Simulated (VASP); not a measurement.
**Run report: Ga₂SnO, geometry relaxation (part 2 of 6)**

Ga₂SnO (P1, 8 atoms in the cell); Kohn-Sham DFT of a periodic cell, PBE, VASP PAW PBE potentials, recommended, no spin polarisation (VASP 6.6.1); cutoff 520 eV, 6×6×3 k-mesh, Gaussian smearing of 0.15 eV. The structure was built on a prototype by a generator; it need not be a known phase.

Geometry of the input (Å; fractional positions):
```
4.0039  0.0029  0.0527
0.0029  4.0760  -0.0650
0.1412  -0.1740  10.4148
Ga 0.0203  0.4959  0.5823
Ga 0.5133  0.0148  0.4121
Ga 0.5006  0.9959  0.9030
Ga 0.9475  0.4441  0.1084
Sn 0.0108  0.4852  0.8501
Sn 0.4583  0.9864  0.1566
O  0.0230  0.9947  0.4915
O  0.4696  0.4846  0.5026
```

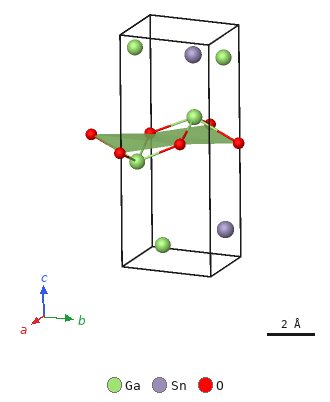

The input geometry (polyhedral view of the cell of the calculation, seen slightly off an axis; polyhedra are completed across the faces of the cell). An atom can appear more than once, as a periodic image.

**OSZICAR, continued**
```
DAV:   1    -0.343429837733E+02   -0.12762E-03   -0.25318E-02  7401   0.939E-01    0.890E-02
RMM:   2    -0.343428889300E+02    0.94843E-04   -0.11087E-03  7766   0.255E-01    0.423E-02
RMM:   3    -0.343428593057E+02    0.29624E-04   -0.30099E-04  7665   0.124E-01    0.116E-02
RMM:   4    -0.343428638825E+02   -0.45768E-05   -0.93358E-05  6109   0.588E-02
  23 F= -.34342864E+02 E0= -.34339910E+02  d E =-.621711E-03
       N       E                     dE             d eps       ncg     rms          rms(c)
DAV:   1    -0.343429092507E+02   -0.49945E-04   -0.79648E-03  7280   0.534E-01    0.515E-02
RMM:   2    -0.343428815982E+02    0.27652E-04   -0.37858E-04  7727   0.153E-01    0.245E-02
RMM:   3    -0.343428718635E+02    0.97347E-05   -0.10222E-04  6440   0.746E-02    0.643E-03
RMM:   4    -0.343428710436E+02    0.81987E-06   -0.26332E-05  3877   0.365E-02
  24 F= -.34342871E+02 E0= -.34339924E+02  d E =-.628872E-03
       N       E                     dE             d eps       ncg     rms          rms(c)
DAV:   1    -0.343428806331E+02   -0.87696E-05   -0.19540E-03  7378   0.264E-01    0.262E-02
RMM:   2    -0.343428732881E+02    0.73450E-05   -0.11079E-04  7096   0.830E-02    0.120E-02
RMM:   3    -0.343428708668E+02    0.24213E-05   -0.26320E-05  3940   0.397E-02
  25 F= -.34342871E+02 E0= -.34339920E+02  d E =-.628695E-03
       N       E                     dE             d eps       ncg     rms          rms(c)
DAV:   1    -0.343428756719E+02   -0.23838E-05   -0.66295E-04  7293   0.150E-01    0.147E-02
RMM:   2    -0.343428741655E+02    0.15064E-05   -0.37247E-05  4949   0.464E-02
  26 F= -.34342874E+02 E0= -.34339925E+02  d E =-.631994E-03
       N       E                     dE             d eps       ncg     rms          rms(c)
DAV:   1    -0.343429313002E+02   -0.55628E-04   -0.23925E-01  6384   0.245E+00    0.146E-01
RMM:   2    -0.343432383388E+02   -0.30704E-03   -0.73796E-03  8234   0.577E-01    0.678E-02
RMM:   3    -0.343432549096E+02   -0.16571E-04   -0.16531E-03  8899   0.264E-01    0.248E-02
RMM:   4    -0.343432656567E+02   -0.10747E-04   -0.34120E-04  8726   0.115E-01    0.164E-02
RMM:   5    -0.343432672152E+02   -0.15586E-05   -0.63637E-05  5366   0.533E-02
  27 F= -.34343267E+02 E0= -.34340297E+02  d E =-.393050E-03
       N       E                     dE             d eps       ncg     rms          rms(c)
DAV:   1    -0.343433168454E+02   -0.51189E-04   -0.44325E-02  6912   0.105E+00    0.626E-02
RMM:   2    -0.343433701638E+02   -0.53318E-04   -0.13808E-03  8101   0.257E-01    0.291E-02
RMM:   3    -0.343433762609E+02   -0.60971E-05   -0.35288E-04  8450   0.123E-01    0.110E-02
RMM:   4    -0.343433779895E+02   -0.17286E-05   -0.75046E-05  5789   0.563E-02
  28 F= -.34343378E+02 E0= -.34340399E+02  d E =-.503824E-03
       N       E                     dE             d eps       ncg     rms          rms(c)
DAV:   1    -0.343432419933E+02    0.13427E-03   -0.17611E-01  6356   0.210E+00    0.122E-01
RMM:   2    -0.343434706217E+02   -0.22863E-03   -0.54182E-03  8260   0.491E-01    0.568E-02
RMM:   3    -0.343434806105E+02   -0.99889E-05   -0.11783E-03  8836   0.224E-01    0.218E-02
RMM:   4    -0.343434879093E+02   -0.72988E-05   -0.25022E-04  8338   0.984E-02    0.136E-02
RMM:   5    -0.343434885977E+02   -0.68839E-06   -0.45559E-05  4751   0.474E-02
  29 F= -.34343489E+02 E0= -.34340492E+02  d E =-.614432E-03
       N       E                     dE             d eps       ncg     rms          rms(c)
DAV:   1    -0.343435105685E+02   -0.22659E-04   -0.23551E-01  6356   0.239E+00    0.140E-01
RMM:   2    -0.343438930048E+02   -0.38244E-03   -0.72008E-03  8617   0.580E-01    0.696E-02
RMM:   3    -0.343439072627E+02   -0.14258E-04   -0.16485E-03  9022   0.255E-01    0.280E-02
RMM:   4    -0.343439225858E+02   -0.15323E-04   -0.31784E-04  8834   0.111E-01    0.193E-02
RMM:   5    -0.343439251636E+02   -0.25778E-05   -0.59493E-05  5160   0.517E-02
  30 F= -.34343925E+02 E0= -.34340987E+02  d E =-.436566E-03
```

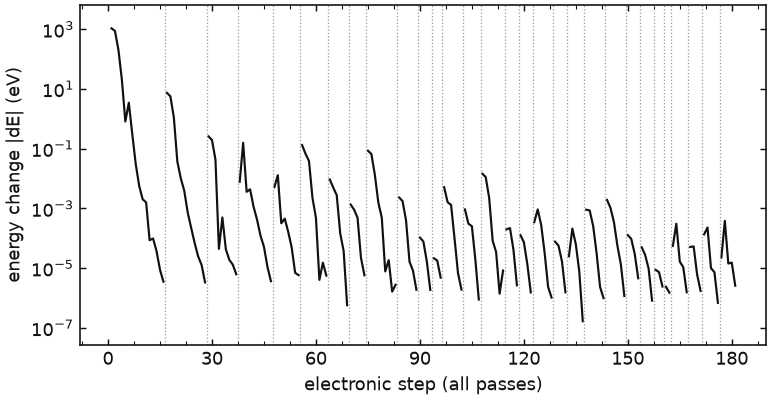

Convergence of the self-consistent field: energy change |dE| against the electronic step. Each stretch between dotted lines is the SCF of one geometry step of a relaxation. The 30 ionic steps take 2 to 16 electronic steps each. The density is held fixed in the first few steps, and dE rises again when its update begins.

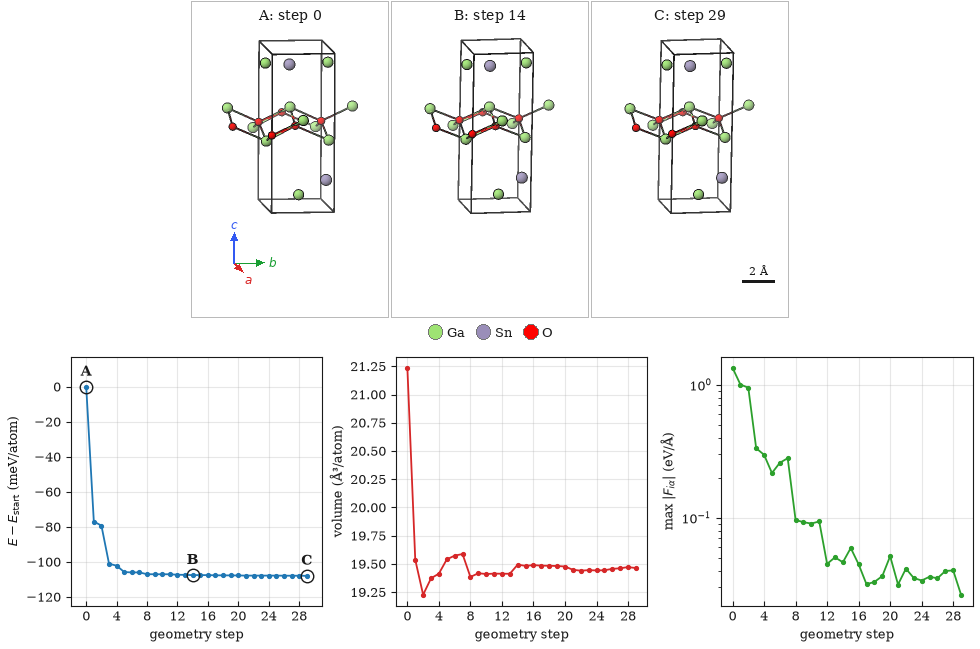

Frames of the relaxation (ball-and-stick view of the cell of the calculation, with bonded neighbours outside it, seen slightly off an axis) above the curves, on which the letters mark them (steps are counted from 0).

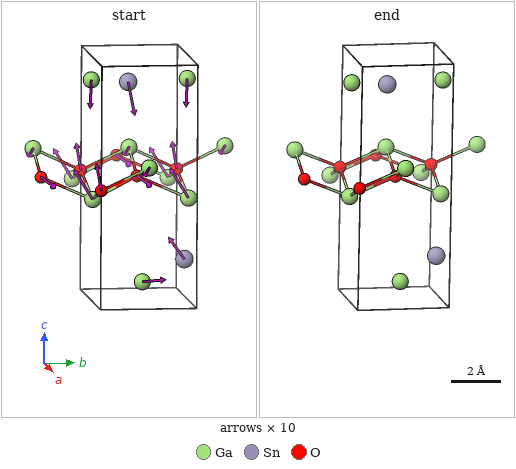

Before (left) and after (right) the relaxation, at one scale (ball-and-stick view of the cell of the calculation, with bonded neighbours outside it, seen slightly off an axis). The pink arrows give the displacements (without the part carried along by the change of the cell), magnified 10 times. The largest moves relative to the cell, 0.15 Å, are those of Ga2 and Sn5. By element the largest moves are Sn 0.15 Å, Ga 0.15 Å, O 0.13 Å. The drawn cell changes as follows: a 4.004 → 3.871 Å (−3.3 %), b 4.076 → 3.871 Å (−5.0 %), c 10.417 → 10.390 Å (−0.3 %), α 91.9° → 90.1°, β 88.5° → 90.1°; the volume changes by −8.3 %. Among the contacts that change: Ga2–O8 2.391 → 2.098 Å, Ga1–O8 2.377 → 2.092 Å, Ga1–O7 2.270 → 2.090 Å, Ga2–O7 2.225 → 2.087 Å. Among the angles that change: Ga1–O8–Ga2 105.1° → 98.5°, O7–Ga2–O8 74.9° → 81.3°, O7–Ga1–O7 130.2° → 135.4°. The space group stays P1 (No. 1). The energy falls by 108 meV per atom in 29 geometry steps. Largest force component: 1.3 eV/Å at the start, 0.026 eV/Å at the end. (Atoms are counted from 1 in the order of the input.)

**Parts of OUTCAR**
```
PREC = Normal
   ENCUT = 520
   EDIFF = 1E-5
   ISMEAR = 0
   LREAL = Auto
   LASPH = T
   NELM = 80
   ISIF = 3
   GGA = PE
   IBRION = 2
   NSW = 110
   EDIFFG = -0.03
   ISYM = 0

 ion  position               nearest neighbor table
   1  0.020  0.496  0.582-   8 1.96   7 2.22   7 2.27   8 2.38   5 2.79
   2  0.513  0.015  0.412-   8 2.11   7 2.11   7 2.23   8 2.39   6 2.67
   3  0.501  0.996  0.903-   6 2.64   5 2.87   5 2.91   5 2.91   5 2.94
   4  0.948  0.444  0.108-   5 2.71   6 2.75   6 2.83   6 2.97   6 3.05
   5  0.011  0.485  0.850-   4 2.71   1 2.79   3 2.87   3 2.91   3 2.91   3 2.94
   6  0.458  0.986  0.157-   3 2.64   2 2.67   4 2.75   4 2.83   4 2.97   4 3.05
   7  0.023  0.995  0.491-   2 2.11   1 2.22   2 2.23   1 2.27
   8  0.470  0.485  0.503-   1 1.96   2 2.11   1 2.38   2 2.39

IMPORTANT INFORMATION: All symmetrisations will be switched off!
NOSYMM: (Re-)initialisation of all symmetry stuff for point group C_1.

----------------------------------------------------------------------------------------

                                     Primitive cell

  volume of cell :     169.8902

  direct lattice vectors                    reciprocal lattice vectors
     4.003878940  0.002927550  0.052704680     0.249802600 -0.000233445 -0.003390297
     0.002927550  4.075977100 -0.064951670    -0.000233445  0.245405496  0.004103000
     0.141185550 -0.173992850 10.414760690    -0.001265601  0.001531653  0.096060314

  length of vectors
     4.004226882  4.076495629 10.417170782     0.249825714  0.245439904  0.096080860

  position of ions in fractional coordinates (direct lattice)
     0.020336730  0.495893550  0.582275110
     0.513321480  0.014832600  0.412075580
     0.500604610  0.995907980  0.903024720
     0.947530740  0.444060650  0.108364600
     0.010813200  0.485222530  0.850062610
     0.458293840  0.986400340  0.156645110
     0.023038120  0.994719370  0.491479820
     0.469623950  0.484568200  0.502602360

  ion indices of the primitive-cell ions
   primitive index   ion index
                 1           1
                 2           2
                 3           3
                 4           4
                 5           5
                 6           6
                 7           7
                 8           8

----------------------------------------------------------------------------------------

 KPOINTS: regular mesh

Automatic generation of k-mesh.
 Grid dimensions read from file:
 generate k-points for:    6    6    3

 Generating k-lattice:

  Cartesian coordinates                     Fractional coordinates (reciprocal lattice)
     0.041633767 -0.000038907 -0.000565050     0.166666667 -0.000000000  0.000000000
    -0.000038907  0.040900916  0.000683833     0.000000000  0.166666667 -0.000000000
    -0.000421867  0.000510551  0.032020105     0.000000000  0.000000000  0.333333333

  Length of vectors
     0.041637619  0.040906651  0.032026953

  Shift w.r.t. Gamma in fractional coordinates (k-lattice)
     0.000000000  0.000000000  0.000000000

 Subroutine IBZKPT returns following result:
 ===========================================

 Found     56 irreducible k-points:

 Following reciprocal coordinates:
            Coordinates               Weight
  0.000000  0.000000  0.000000      1.000000
  0.166667  0.000000  0.000000      2.000000
  0.333333  0.000000  0.000000      2.000000
  0.500000  0.000000  0.000000      1.000000
  0.000000  0.166667  0.000000      2.000000
  0.166667  0.166667  0.000000      2.000000
  0.333333  0.166667  0.000000      2.000000
  0.500000  0.166667 -0.000000      2.000000
 -0.333333  0.166667 -0.000000      2.000000
 -0.166667  0.166667 -0.000000      2.000000
  0.000000  0.333333 -0.000000      2.000000
  0.166667  0.333333  0.000000      2.000000
  0.333333  0.333333  0.000000      2.000000
  0.500000  0.333333  0.000000      2.000000
 -0.333333  0.333333  0.000000      2.000000
 -0.166667  0.333333 -0.000000      2.000000
  0.000000  0.500000  0.000000      1.000000
  0.166667  0.500000  0.000000      2.000000
  0.333333  0.500000  0.000000      2.000000
  0.500000  0.500000  0.000000      1.000000
  0.000000 -0.000000  0.333333      2.000000
  0.166667 -0.000000  0.333333      2.000000
  0.333333 -0.000000  0.333333      2.000000
  0.500000 -0.000000  0.333333      2.000000
 [... further k-points ...]
   k-points           NKPTS =     56   k-points in BZ     NKDIM =     56   number of bands    NBANDS=     55
   number of dos      NEDOS =    301   number of ions     NIONS =      8
   total plane-waves  NPLWV =  34560
   dimension x,y,z NGX =    24 NGY =   24 NGZ =   60
   dimension x,y,z NGXF=    48 NGYF=   48 NGZF=  120
   ions per type =               4   2   2
   NGX,Y,Z   is equivalent  to a cutoff of   9.96,  9.79,  9.58 a.u.
   NGXF,Y,Z  is equivalent  to a cutoff of  19.93, 19.58, 19.15 a.u.
 SYSTEM =  unknown system
   PREC   = normal    normal or accurate (medium, high low for compatibility)
   ISTART =      0    job   : 0-new  1-cont  2-samecut
   ICHARG =      2    charge: 1-file 2-atom 10-const
   ISPIN  =      1    spin polarized calculation?
   LNONCOLLINEAR =      F non collinear calculations
   LSORBIT =      F    spin-orbit coupling
   LASPH  =      T    aspherical Exc in radial PAW
   ENCUT  =  520.0 eV  38.22 Ry    6.18 a.u.   7.45  7.58 19.37*2*pi/ulx,y,z
   NELM   =     80;   NELMIN=  2; NELMDL= -5     # of ELM steps
   EDIFF  = 0.1E-04   stopping-criterion for ELM
   LREAL  =      T    real-space projection
   EDIFFG = -.3E-01   stopping-criterion for IOM
   NSW    =    110    number of steps for IOM
   IBRION =      2    ionic relax: 0-MD 1-quasi-New 2-CG
   NFREE  =      1    steps in history (QN), initial steepest desc. (CG)
   ISIF   =      3    stress and relaxation
   ISYM   =      0    0-nonsym 1-usesym 2-fastsym
   POTIM  = 0.5000    time-step for ionic-motion
   TEBEG  =    0.0;   TEEND  =   0.0 temperature during run
   PSTRESS=    0.0 pullay stress
   NELECT =      92.0000    total number of electrons
   NUPDOWN=      -1.0000    fix difference up-down
   EMIN   =  10.00;   EMAX   =-10.00  energy-range for DOS
   EFERMI =   0.00;   METHOD = LEGACY
   ISMEAR =     0;   SIGMA  =   0.15  broadening in eV -4-tet -1-fermi 0-gaus
   EFERMI_NEDOS =   21; number of points for ismear=-14 and -15
   IALGO  =     68    algorithm
   IMIX   =      4    mixing-type and parameters
     AMIX     =   0.40;   BMIX     =  1.00
     AMIX_MAG =   1.60;   BMIX_MAG =  1.00
  volume/ion in A,a.u.               =      21.24       143.31
  Fermi-wavevector in a.u.,A,eV,Ry     =   1.334385  2.521623 24.226323  1.780584
  Thomas-Fermi vector in A             =   2.463171
   LORBIT       =      0    0 simple, 1 ext, 2 COOP (PROOUT), +10 PAW based schemes
   GGA     = PE    functional components
   LHFCALC =     F    Hartree Fock is set to
   AEXX    =    0.0000 exact exchange contribution
   IVDW    =     0    specifies the selected vdW correction
   LEPSILON=     F    determine dielectric tensor
   LRPA    =     F    only Hartree local field effects (RPA)
 conjugate gradient relaxation of ions
 non-spin polarized calculation
 RMM-DIIS sequential band-by-band and
 Gauss-broadening in eV      SIGMA  =   0.15
  energy-cutoff  :      520.00
  volume of cell :      169.89
 maximum number of plane-waves:      4603
   NGX = 15   NGY = 15   NGZ = 39

--------------------------------------- Ionic step        1  -------------------------------------------

 number of electron      92.0000023 magnetization

 Free energy of the ion-electron system (eV)
  ---------------------------------------------------
  ext. energy  EPLUGINS =         0.00000000
  ---------------------------------------------------
  free energy    TOTEN  =       -33.48016483 eV

  energy without entropy =      -33.44825424  energy(sigma->0) =      -33.46420954

 E-fermi :   4.6167     XC(G=0):  -9.7234

 val. band max:        4.6160794456   @ k =   0.1667   0.3333   0.3333
 cond. band min:       4.6195251870   @ k =   0.1667   0.3333   0.0000
 fundamental gap:      0.0034457414
 Fermi energy:         4.6166684419

 k-point     1 :       0.0000    0.0000    0.0000
  band No.  band energies     occupation
      1     -16.7501      2.00000
      2     -16.7267      2.00000
      3     -16.7177      2.00000
      4     -16.6905      2.00000
      5     -16.6879      2.00000
      6     -16.6829      2.00000
      7     -16.6808      2.00000
      8     -16.6788      2.00000
      9     -16.6398      2.00000
     10     -16.6375      2.00000
     11     -14.3231      2.00000
     12     -13.2819      2.00000
     13     -10.4089      2.00000
     14     -10.3970      2.00000
     15     -10.3833      2.00000
     16     -10.3261      2.00000
     17     -10.3209      2.00000
     18     -10.3124      2.00000
     19     -10.3027      2.00000
     20     -10.2773      2.00000
     21     -10.2597      2.00000
     22     -10.2429      2.00000
     23     -10.2343      2.00000
     24     -10.2268      2.00000
     25     -10.2206      2.00000
     26     -10.2169      2.00000
     27     -10.2087      2.00000
     28     -10.1930      2.00000
     29     -10.1915      2.00000
     30     -10.1797      2.00000
     31     -10.1739      2.00000
     32      -9.6924      2.00000
     33      -5.8862      2.00000
     34      -4.0252      2.00000
     35      -1.2425      2.00000
     36      -0.6075      2.00000
     37      -0.5401      2.00000
     38      -0.4690      2.00000
     39       1.6106      2.00000
     40       2.0075      2.00000
     41       2.0427      2.00000
     42       2.1956      2.00000
     43       3.4502      2.00000
     44       3.5361      2.00000
     45       3.7520      2.00000
     46       3.8072      2.00000
     47       5.1286      0.00000
     48       5.2712      0.00000
     49       5.4502      0.00000
     50       6.2724      0.00000
     51       8.4201      0.00000
     52       8.7200      0.00000
     53       8.9102      0.00000
     54      10.1407      0.00000
     55      10.3451      0.00000
```

(Continued in part 3 of 6.)

The PBE cell relaxation behind this (8 atoms in its input) took 8.2 min of wall time on 4 MPI ranks of Intel Xeon 6975P-C (Granite Rapids). Command: `mpirun -np 4 vasp_std > vasp.out`. The host was shared, so the time is rough.

Follow-up:

There is a warning in the output of the VASP run above:

```
You have a (more or less) 'small supercell' and for smaller cells
it is recommended to use the reciprocal-space projection scheme!
The real-space optimization is not efficient for small cells and it
is also less accurate ...
Therefore, set LREAL=.FALSE. in the INCAR file.
```

LREAL = Auto evaluates the projectors on a real-space grid. That approximation is meant to save time in large cells, and LREAL = .FALSE. avoids its error.

So the calculation was run again with this line in the INCAR, all else as before:

```
LREAL = .FALSE.
```

The warning no longer appears.

|  | first run | second run |
| --- | --- | --- |
| energy per atom, σ → 0 (eV) | -4.2926 | -4.2923 |
| relaxed length of the first cell vector (Å) | 3.871 | 3.875 |
| relaxed length of the second cell vector (Å) | 3.871 | 3.870 |
| relaxed length of the third cell vector (Å) | 10.390 | 10.402 |

Here the values hardly move, which could only be known by checking. The table's cell vectors are those of the input file, which needn't be the axes named or drawn above.

Both runs used VASP 6.6.1, the later one in a build with local bug fixes. The second took 45 min on one core of an Intel Xeon Platinum 8375C, on a shared host.
